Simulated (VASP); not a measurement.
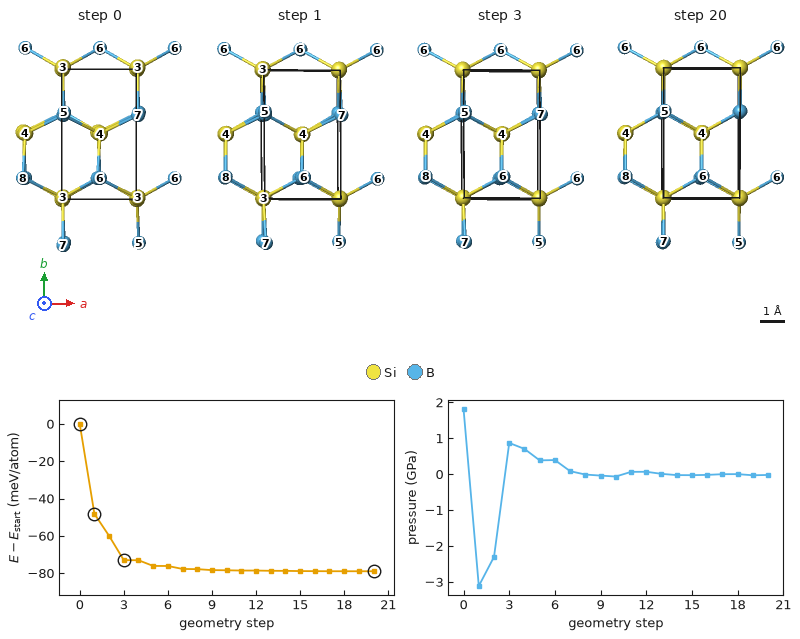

Frames of a relaxation of crystalline SiB (a generated structure, set up in P1), marked on the history of the run. Style: ball-and-stick. Shown: the cell of the calculation, reduced to other axes, along the c axis. Lengths and directions refer to the drawn axes.

The run lets cell and atoms move.

These are results of Kohn-Sham DFT of a periodic cell, PBE, VASP PAW PBE potentials, recommended (VASP), not measurements.

The input:
```
  ALGO = Fast
  EDIFF = 1E-5
  EDIFFG = -0.03
  ENCUT = 520
  GGA = PE
  IBRION = 2
  ISIF = 3
  ISMEAR = 0
  ISYM = 0
  KPAR = 4
  LASPH = True
  LCHARG = False
  LREAL = Auto
  LWAVE = False
  NELM = 80
  NSW = 110
  PREC = Normal
  SIGMA = 0.15
```

Launched with:
```bash
cat potpaw_PBE.64/Si/POTCAR potpaw_PBE.64/B/POTCAR > POTCAR
mpirun -np 4 vasp_std > vasp.out
```

Describe the path.

Answer. The largest move relative to the cell is that of a B atom, 0.13 Å along [−1 2 −1]. Largest moves by element: B 0.13 Å, Si 0.11 Å. The drawn cell changes as follows: a 3.175 → 3.247 Å (+2.3 %), b 5.534 → 5.528 Å (−0.1 %), c 5.921 → 5.802 Å (−2.0 %), α 91.4° → 90.0°, β 91.5° → 90.0°, γ 90.1° → 89.9°; the volume changes by +0.2 %. Near-neighbour distances that change, for instance: B–Si 2.298 → 2.064 Å, B–Si 1.865 → 2.061 Å, B–Si 1.920 → 2.062 Å, B–Si 2.171 → 2.066 Å. Among the angles between lasting bonds that change: B–Si–B 92.8° → 101.7°, Si–B–Si 93.7° → 101.7°, Si–B–B 123.4° → 115.6°. Within 0.06 Å the space group is P1 at the start and Amm2 at the end; at a tighter tolerance it can be lower. The energy falls by 78.9 meV per atom in 20 geometry steps. The largest force component goes from 2.6 to 0.028 eV/Å. Pressure: 1.81 GPa at the start and −0.02 GPa at the end. From step 0 to 1: Si and B atoms move most (0.13 Å), volume +2.1 %, energy −48.2 meV per atom. From step 1 to 3: a B atom moves most (0.06 Å), volume −3.0 %, energy −24.8 meV per atom. From step 3 to 20: a B atom moves most (0.07 Å), volume +1.1 %, energy −5.9 meV per atom.

| step | E − E(0), meV/atom | largest force component, eV/Å | pressure, GPa | volume, Å³/atom |
| --- | --- | --- | --- | --- |
| 0 | 0.00 | 2.5778 | 1.81 | 12.995 |
| 1 | -48.19 | 1.5090 | -3.11 | 13.263 |
| 2 | -59.99 | 0.8254 | -2.30 | 13.171 |
| 3 | -72.99 | 0.5405 | 0.87 | 12.871 |
| 4 | -73.02 | 0.5418 | 0.71 | 12.885 |
| 5 | -76.09 | 0.3334 | 0.39 | 12.911 |
| 6 | -76.11 | 0.2999 | 0.40 | 12.909 |
| 7 | -77.70 | 0.1206 | 0.09 | 12.972 |
| 8 | -77.81 | 0.1168 | -0.01 | 12.993 |
| 9 | -78.32 | 0.0706 | -0.04 | 13.008 |
| 10 | -78.41 | 0.0783 | -0.06 | 13.017 |
| 11 | -78.56 | 0.0636 | 0.07 | 13.012 |
| 12 | -78.56 | 0.0641 | 0.07 | 13.012 |
| 13 | -78.69 | 0.0449 | 0.01 | 13.016 |
| 14 | -78.73 | 0.0554 | -0.02 | 13.020 |
| 15 | -78.84 | 0.0378 | -0.02 | 13.020 |
| 16 | -78.88 | 0.0507 | -0.02 | 13.021 |
| 17 | -78.92 | 0.0317 | 0.00 | 13.018 |
| 18 | -78.92 | 0.0272 | 0.00 | 13.018 |
| 19 | -78.94 | 0.0330 | -0.03 | 13.018 |
| 20 | -78.94 | 0.0279 | -0.02 | 13.018 |

The PBE cell relaxation behind this (8 atoms in its input) took 5.5 min (wall time) on 4 MPI ranks of AMD EPYC 7R13 (Zen 3). The host was shared, so the time is rough.

Follow-up:

The output of the VASP run above holds a warning:

```
You have a (more or less) 'small supercell' and for smaller cells
it is recommended to use the reciprocal-space projection scheme!
The real-space optimization is not efficient for small cells and it
is also less accurate ...
Therefore, set LREAL=.FALSE. in the INCAR file.
```

LREAL = Auto evaluates the projectors on a real-space grid. That approximation is meant to save time in large cells, and LREAL = .FALSE. avoids its error.

So the calculation was run again with this line in the INCAR, all else as before:

```
LREAL = .FALSE.
```

The warning no longer appears.

|  | first run | second run |
| --- | --- | --- |
| relaxed volume per atom (Å³) | 13.02 | 13.01 |
| relaxed length of the second cell vector (Å) | 3.247 | 3.247 |
| relaxed length of the third cell vector (Å) | 5.802 | 5.803 |

Here the values hardly move, which could only be known by checking. The table's cell vectors are those of the input file, which needn't be the axes named or drawn above.

Both runs used VASP 6.6.1, the later one in a build with local bug fixes. The second took 12 min on one core of an Intel Xeon Platinum 8375C, on a shared host.
